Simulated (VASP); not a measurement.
# Geometry relaxation, with input and output: Ni (part 2 of 2)

Continued. System: Ni (Fm-3m, 1 atom in the cell). Method: Kohn-Sham DFT of a periodic cell, PBE, VASP PAW PBE potentials, recommended, spin-polarised (VASP 6.6.1); cutoff 250 eV, 20×20×20 k-mesh, Gaussian smearing of 0.1 eV, collinear spins. The structure derives from an entry of the Crystallography Open Database.

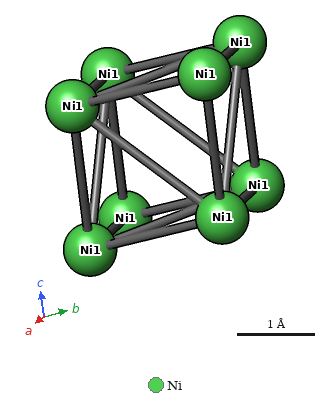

**Figure 1.** The geometry at step 2, counting from 0 (ball-and-stick view of the cell of the calculation, seen slightly off an axis; atoms are numbered from 1 in the order of the input).

Parts of OUTCAR, continued
```
 k-point     4 :       0.1500    0.0000    0.0000
  band No.  band energies     occupation
      1       2.5067      1.00000
      2       8.5485      1.00000
      3       8.9906      1.00000
      4       8.9906      1.00000
      5      10.1759      1.00000
      6      10.1759      1.00000
      7      33.0647      0.00000
      8      37.8241      0.00000
      9      40.5915      0.00000

 k-point     5 :       0.2000    0.0000    0.0000
  band No.  band energies     occupation
      1       3.1992      1.00000
      2       8.4311      1.00000
      3       9.0607      1.00000
      4       9.0607      1.00000
      5      10.2074      1.00000
      6      10.2074      1.00000
      7      30.3768      0.00000
      8      37.3991      0.00000
      9      40.1642      0.00000

 [... the levels of 18 k-points are left out ...]

 k-point    24 :      -0.3500    0.0500    0.0000
  band No.  band energies     occupation
      1       5.6277      1.00000
      2       8.8782      1.00000
      3       8.9458      1.00000
      4       9.0727      1.00000
      5      10.6663      1.00000
      6      11.0920      1.00000
      7      22.0636      0.00000
      8      34.9393      0.00000
      9      37.9462      0.00000

 [... further k-points ...]

 spin component 2

 k-point     1 :       0.0000    0.0000    0.0000
  band No.  band energies     occupation
      1       1.5287      1.00000
      2       9.5183      1.00000
      3       9.5183      1.00000
      4       9.5183      1.00000
      5      10.8093      1.00000
      6      10.8093      1.00000
      7      36.4960      0.00000
      8      41.6335      0.00000
      9      41.6335      0.00000

 k-point     2 :       0.0500    0.0000    0.0000
  band No.  band energies     occupation
      1       1.6385      1.00000
      2       9.4819      1.00000
      3       9.5467      1.00000
      4       9.5467      1.00000
      5      10.7961      1.00000
      6      10.7961      1.00000
      7      36.3106      0.00000
      8      40.1947      0.00000
      9      41.4582      0.00000

 k-point     3 :       0.1000    0.0000    0.0000
  band No.  band energies     occupation
      1       1.9634      1.00000
      2       9.3810      1.00000
      3       9.6224      1.00000
      4       9.6224      1.00000
      5      10.7675      1.00000
      6      10.7675      1.00000
      7      35.3091      0.00000
      8      38.4486      0.00000
      9      41.0671      0.00000

 k-point     4 :       0.1500    0.0000    0.0000
  band No.  band energies     occupation
      1       2.4899      1.00000
      2       9.2389      1.00000
      3       9.7130      1.00000
      4       9.7130      1.00000
      5      10.7550      1.00000
      6      10.7550      1.00000
      7      33.1317      0.00000
      8      37.7261      0.00000
      9      40.6445      0.00000

 k-point     5 :       0.2000    0.0000    0.0000
  band No.  band energies     occupation
      1       3.1905      1.00000
      2       9.0917      1.00000
      3       9.7633      1.00000
      4       9.7633      1.00000
      5      10.8092      1.00000
      6      10.8093      1.00000
      7      30.4927      0.00000
      8      37.2965      0.00000
      9      40.2392      0.00000

 [... the levels of 18 k-points are left out ...]

 k-point    24 :      -0.3500    0.0500    0.0000
  band No.  band energies     occupation
      1       5.8610      1.00000
      2       9.3894      1.00000
      3       9.5072      1.00000
      4       9.5551      1.00000
      5      11.3773      0.99988
      6      11.7687      0.03118
      7      22.3294      0.00000
      8      34.8879      0.00000
      9      37.9971      0.00000

 [... further k-points ...]

------------------------ aborting loop because EDIFF is reached ----------------------------------------

  FORCE on cell =-STRESS in cart. coord.  units (eV):
  Direction    XX          YY          ZZ          XY          YZ          ZX
  --------------------------------------------------------------------------------------
  -------------------------------------------------------------------------------------
  Total        2.2582902      2.2582902      2.2582902     -0.0000000      0.0000000      0.0000000
  in kB      385.4346132    385.4346132    385.4346132     -0.0000000      0.0000000      0.0000000
  external PRESSURE =     385.4346132 kB  Pullay stress =       0.0000000 kB

 VOLUME and BASIS-vectors are now :
 -----------------------------------------------------------------------------
  energy-cutoff  :      250.00
  volume of cell :        9.39
      direct lattice vectors                 reciprocal lattice vectors
     0.000000000  1.674312581  1.674312581    -0.298630020  0.298630020  0.298630020
     1.674312581  0.000000000  1.674312581     0.298630020 -0.298630020  0.298630020
     1.674312581  1.674312581  0.000000000     0.298630020  0.298630020 -0.298630020

 POSITION                                       TOTAL-FORCE (eV/Angst)
 -----------------------------------------------------------------------------------
      1.67431      3.34863      1.67431         0.000000     -0.000000      0.000000
 -----------------------------------------------------------------------------------
    total drift:                               -0.000000      0.000000      0.000000

  FREE ENERGIE OF THE ION-ELECTRON SYSTEM (eV)
  ---------------------------------------------------
  free  energy   TOTEN  =        -5.3527410099 eV

  energy  without entropy=       -5.3453929154  energy(sigma->0) =       -5.34906696

--------------------------------------- Ionic step        3  -------------------------------------------

 number of electron       9.9999959 magnetization       0.6200113

------------------------ aborting loop because EDIFF is reached ----------------------------------------

  FORCE on cell =-STRESS in cart. coord.  units (eV):
  Direction    XX          YY          ZZ          XY          YZ          ZX
  --------------------------------------------------------------------------------------
  -------------------------------------------------------------------------------------
  Total       -0.0283985     -0.0283985     -0.0283985      0.0000000      0.0000000     -0.0000000
  in kB       -4.3612775     -4.3612775     -4.3612775      0.0000000      0.0000000     -0.0000000
  external PRESSURE =      -4.3612775 kB  Pullay stress =       0.0000000 kB

 VOLUME and BASIS-vectors are now :
 -----------------------------------------------------------------------------
  energy-cutoff  :      250.00
  volume of cell :       10.43
      direct lattice vectors                 reciprocal lattice vectors
     0.000000000  1.734286810  1.734286810    -0.288302948  0.288302948  0.288302948
     1.734286810  0.000000000  1.734286810     0.288302948 -0.288302948  0.288302948
     1.734286810  1.734286810  0.000000000     0.288302948  0.288302948 -0.288302948

 POSITION                                       TOTAL-FORCE (eV/Angst)
 -----------------------------------------------------------------------------------
      0.00000      0.00000      0.00000        -0.000000     -0.000000     -0.000000
 -----------------------------------------------------------------------------------
    total drift:                               -0.000000     -0.000000     -0.000000

  FREE ENERGIE OF THE ION-ELECTRON SYSTEM (eV)
  ---------------------------------------------------
  free  energy   TOTEN  =        -5.4685954489 eV

  energy  without entropy=       -5.4601913284  energy(sigma->0) =       -5.46439339

--------------------------------------- Ionic step        4  -------------------------------------------

 number of electron       9.9999959 magnetization       0.6197497

 Free energy of the ion-electron system (eV)
  ---------------------------------------------------
  ext. energy  EPLUGINS =         0.00000000
  ---------------------------------------------------
  free energy    TOTEN  =        -5.46861623 eV

  energy without entropy =       -5.46022698  energy(sigma->0) =       -5.46442160

 E-fermi :   9.9778     XC(G=0): -13.5107

 val. band max:        9.9777569516   @ k =  -0.4500   0.5000   0.0500
 cond. band min:       9.9783717907   @ k =   0.4500   0.1500   0.0500
 fundamental gap:      0.0006148391
 Fermi energy:         9.9777694683

 spin component 1

 k-point     1 :       0.0000    0.0000    0.0000
  band No.  band energies     occupation
      1       0.6855      1.00000
      2       7.4309      1.00000
      3       7.4309      1.00000
      4       7.4309      1.00000
      5       8.6762      1.00000
      6       8.6762      1.00000
      7      34.1326      0.00000
      8      38.3104      0.00000
      9      38.3104      0.00000

 k-point     2 :       0.0500    0.0000    0.0000
  band No.  band energies     occupation
      1       0.7867      1.00000
      2       7.4040      1.00000
      3       7.4544      1.00000
      4       7.4544      1.00000
      5       8.6660      1.00000
      6       8.6660      1.00000
      7      33.8659      0.00000
      8      36.9183      0.00000
      9      38.0829      0.00000

 k-point     3 :       0.1000    0.0000    0.0000
  band No.  band energies     occupation
      1       1.0867      1.00000
      2       7.3318      1.00000
      3       7.5198      1.00000
      4       7.5198      1.00000
      5       8.6467      1.00000
      6       8.6467      1.00000
      7      32.5128      0.00000
      8      35.5554      0.00000
      9      37.6040      0.00000

 k-point     4 :       0.1500    0.0000    0.0000
  band No.  band energies     occupation
      1       1.5731      1.00000
      2       7.2355      1.00000
      3       7.6048      1.00000
      4       7.6048      1.00000
      5       8.6362      1.00000
      6       8.6362      1.00000
      7      30.1507      0.00000
      8      35.0797      0.00000
      9      37.1112      0.00000

 k-point     5 :       0.2000    0.0000    0.0000
  band No.  band energies     occupation
      1       2.2203      1.00000
      2       7.1375      1.00000
      3       7.6681      1.00000
      4       7.6681      1.00000
      5       8.6632      1.00000
      6       8.6632      1.00000
      7      27.5134      0.00000
      8      34.7237      0.00000
      9      36.6526      0.00000

 [... the levels of 18 k-points are left out ...]

 k-point    24 :      -0.3500    0.0500    0.0000
  band No.  band energies     occupation
      1       4.5829      1.00000
      2       7.5253      1.00000
      3       7.5823      1.00000
      4       7.7109      1.00000
      5       9.0409      1.00000
      6       9.4140      1.00000
      7      19.5088      0.00000
      8      32.2207      0.00000
      9      34.6998      0.00000

 [... further k-points ...]

 spin component 2

 k-point     1 :       0.0000    0.0000    0.0000
  band No.  band energies     occupation
      1       0.6533      1.00000
      2       8.1751      1.00000
      3       8.1751      1.00000
      4       8.1751      1.00000
      5       9.2569      1.00000
      6       9.2570      1.00000
      7      33.9745      0.00000
      8      38.2880      0.00000
      9      38.2881      0.00000

 k-point     2 :       0.0500    0.0000    0.0000
  band No.  band energies     occupation
      1       0.7546      1.00000
      2       8.1447      1.00000
      3       8.1996      1.00000
      4       8.1996      1.00000
      5       9.2461      1.00000
      6       9.2461      1.00000
      7      33.7361      0.00000
      8      36.9082      0.00000
      9      38.0788      0.00000

 k-point     3 :       0.1000    0.0000    0.0000
  band No.  band energies     occupation
      1       1.0551      1.00000
      2       8.0617      1.00000
      3       8.2659      1.00000
      4       8.2659      1.00000
      5       9.2263      1.00000
      6       9.2263      1.00000
      7      32.4944      0.00000
      8      35.4754      0.00000
      9      37.6301      0.00000

 k-point     4 :       0.1500    0.0000    0.0000
  band No.  band energies     occupation
      1       1.5438      1.00000
      2       7.9464      1.00000
      3       8.3458      1.00000
      4       8.3458      1.00000
      5       9.2219      1.00000
      6       9.2219      1.00000
      7      30.2074      0.00000
      8      34.9632      0.00000
      9      37.1620      0.00000

 k-point     5 :       0.2000    0.0000    0.0000
  band No.  band energies     occupation
      1       2.1983      1.00000
      2       7.8200      1.00000
      3       8.3880      1.00000
      4       8.3880      1.00000
      5       9.2728      1.00000
      6       9.2728      1.00000
      7      27.6148      0.00000
      8      34.6024      0.00000
      9      36.7224      0.00000

 [... the levels of 18 k-points are left out ...]

 k-point    24 :      -0.3500    0.0500    0.0000
  band No.  band energies     occupation
      1       4.8027      1.00000
      2       8.0550      1.00000
      3       8.1645      1.00000
      4       8.2055      1.00000
      5       9.7628      0.99882
      6      10.0998      0.04221
      7      19.7549      0.00000
      8      32.1754      0.00000
      9      34.7148      0.00000

 [... further k-points ...]

------------------------ aborting loop because EDIFF is reached ----------------------------------------

  FORCE on cell =-STRESS in cart. coord.  units (eV):
  Direction    XX          YY          ZZ          XY          YZ          ZX
  --------------------------------------------------------------------------------------
  -------------------------------------------------------------------------------------
  Total       -0.0010581     -0.0010581     -0.0010581      0.0000000      0.0000000      0.0000000
  in kB       -0.1627070     -0.1627070     -0.1627070      0.0000000      0.0000000      0.0000000
  external PRESSURE =      -0.1627070 kB  Pullay stress =       0.0000000 kB

 VOLUME and BASIS-vectors are now :
 -----------------------------------------------------------------------------
  energy-cutoff  :      250.00
  volume of cell :       10.42
      direct lattice vectors                 reciprocal lattice vectors
     0.000000000  1.733541986  1.733541986    -0.288426819  0.288426819  0.288426819
     1.733541986  0.000000000  1.733541986     0.288426819 -0.288426819  0.288426819
     1.733541986  1.733541986  0.000000000     0.288426819  0.288426819 -0.288426819

 POSITION                                       TOTAL-FORCE (eV/Angst)
 -----------------------------------------------------------------------------------
      1.73354      3.46708      1.73354         0.000000      0.000000      0.000000
 -----------------------------------------------------------------------------------
    total drift:                               -0.000000      0.000000      0.000000

  FREE ENERGIE OF THE ION-ELECTRON SYSTEM (eV)
  ---------------------------------------------------
  free  energy   TOTEN  =        -5.4686162278 eV

  energy  without entropy=       -5.4602269766  energy(sigma->0) =       -5.46442160

 reached required accuracy - stopping structural energy minimisation

 total charge

# of ion       s       p       d       tot
------------------------------------------
    1        0.516   0.535   8.349   9.399

 magnetization (x)

# of ion       s       p       d       tot
------------------------------------------
    1       -0.006  -0.025   0.661   0.629
```

CONTCAR
```
Ni
   1.00000000000000
     0.0000000000000000    1.7335419860568710    1.7335419860568710
     1.7335419860568710    0.0000000000000000    1.7335419860568710
     1.7335419860568710    1.7335419860568710    0.0000000000000000
  Ni
     1
Direct
     1.0000000000000000    0.0000000000000000    1.0000000000000000

  0.00000000E+00  0.00000000E+00  0.00000000E+00
```

Trajectory as extended XYZ (Å, eV, eV/Å), 4 frames, from step=0 to step=3
```
1
Lattice="0.0000 1.7619 1.7619 1.7619 0.0000 1.7619 1.7619 1.7619 0.0000" Properties=species:S:1:pos:R:3:forces:R:3 step=0 energy=-5.44350
Ni    0.0000    0.0000    0.0000    0.0000   0.0000   0.0000
1
Lattice="0.0000 1.6743 1.6743 1.6743 0.0000 1.6743 1.6743 1.6743 0.0000" Properties=species:S:1:pos:R:3:forces:R:3 step=1 energy=-5.35274
Ni    1.6743    3.3486    1.6743    0.0000   0.0000   0.0000
1
Lattice="0.0000 1.7343 1.7343 1.7343 0.0000 1.7343 1.7343 1.7343 0.0000" Properties=species:S:1:pos:R:3:forces:R:3 step=2 energy=-5.46860
Ni    0.0000    0.0000    0.0000    0.0000   0.0000   0.0000
1
Lattice="0.0000 1.7335 1.7335 1.7335 0.0000 1.7335 1.7335 1.7335 0.0000" Properties=species:S:1:pos:R:3:forces:R:3 step=3 energy=-5.46862
Ni    1.7335    3.4671    1.7335    0.0000   0.0000   0.0000
```

This output came from the following input.

INCAR
```
ALGO     = Normal         # electronic algorithm
EDIFF    = 1E-7           # SCF threshold, eV
EDIFFG   = -0.002         # ionic threshold
ENCUT    = 250            # plane-wave cutoff, eV
GGA      = PE             # functional
IBRION   = 2              # ionic algorithm
ISIF     = 3              # what is computed and relaxed
ISMEAR   = 0              # smearing method
ISPIN    = 2              # spin polarisation
LASPH    = True           # aspherical terms in the spheres
LCHARG   = False          # write CHGCAR
LMAXMIX  = 4              # l up to which the mixer works
LORBIT   = 11             # projections on sites
LREAL    = False          # projectors in reciprocal space
LWAVE    = False          # write WAVECAR
MAGMOM   = 0.8            # initial moments
NELM     = 100            # most SCF steps
NSW      = 80             # ionic steps
PREC     = Accurate       # precision mode
SIGMA    = 0.1            # smearing width, eV
```

KPOINTS
```
k-points
0
Gamma
  20 20 20
```

POSCAR
```
Ni
1.0
    0.0000000000      1.7619350000      1.7619350000
    1.7619350000      0.0000000000      1.7619350000
    1.7619350000      1.7619350000      0.0000000000
Ni
1
Direct
    0.0000000000      0.0000000000      0.0000000000
```

Launched with:
```bash
cat potpaw_PBE.64/Ni/POTCAR > POTCAR
mpirun -np 1 vasp_std > vasp.out
```

Key numbers

| quantity | value |
| --- | --- |
| outcome | converged |
| space group (tolerance 0.01 Å) | Fm-3m (225) |
| electrons treated | 10 |
| free energy | −5.4686 eV |
| Fermi energy | 9.978 eV |
| gap on the k-point mesh | none (metallic) |
| net moment of the cell | 0.62 μB |
| pressure | −0.02 GPa |
| final volume | 10.42 Å³ |
| largest force (length of the vector) at the end | under 0.001 eV/Å |
| final cell | a = 2.452 Å, b = 2.452 Å, c = 2.452 Å, α = 60.00°, β = 60.00°, γ = 60.00° |
| hardware | 1 thread of AMD EPYC (Zen 4), 64 GiB of memory available, shared host |
| wall time | 44 s |
| peak memory | 0.1 GiB |

Checking the settings:

A setting needs another look in the VASP run above. ENCUT = 250 eV lies below the default cutoff (ENMAX) of the Ni potential. An incomplete basis shows most in the stress, where it acts as a false pressure (Pulay stress), and so also in a relaxed cell. The usual choice for stresses is about 1.3 times the largest ENMAX.

So the calculation was run again with this line in the INCAR, all else as before:

```
ENCUT = 360
```

|  | first run | second run |
| --- | --- | --- |
| relaxed volume per atom (Å³) | 10.42 | 10.85 |
| relaxed length of the first cell vector (Å) | 2.452 | 2.485 |
| size of the cell's net moment (μB) | 0.62 | 0.63 |

With the change the relaxed volume per atom grows by 0.43 Å³ (4.1 %). As far as this setting goes, the second run's values are the better ones. The other settings and the input cell are as before, and weren't tested.

Both runs used VASP 6.6.1, the later one in a build with local bug fixes that don't change this comparison. The second took 30 s on one core of an Intel Xeon 6975P-C, on a shared host.
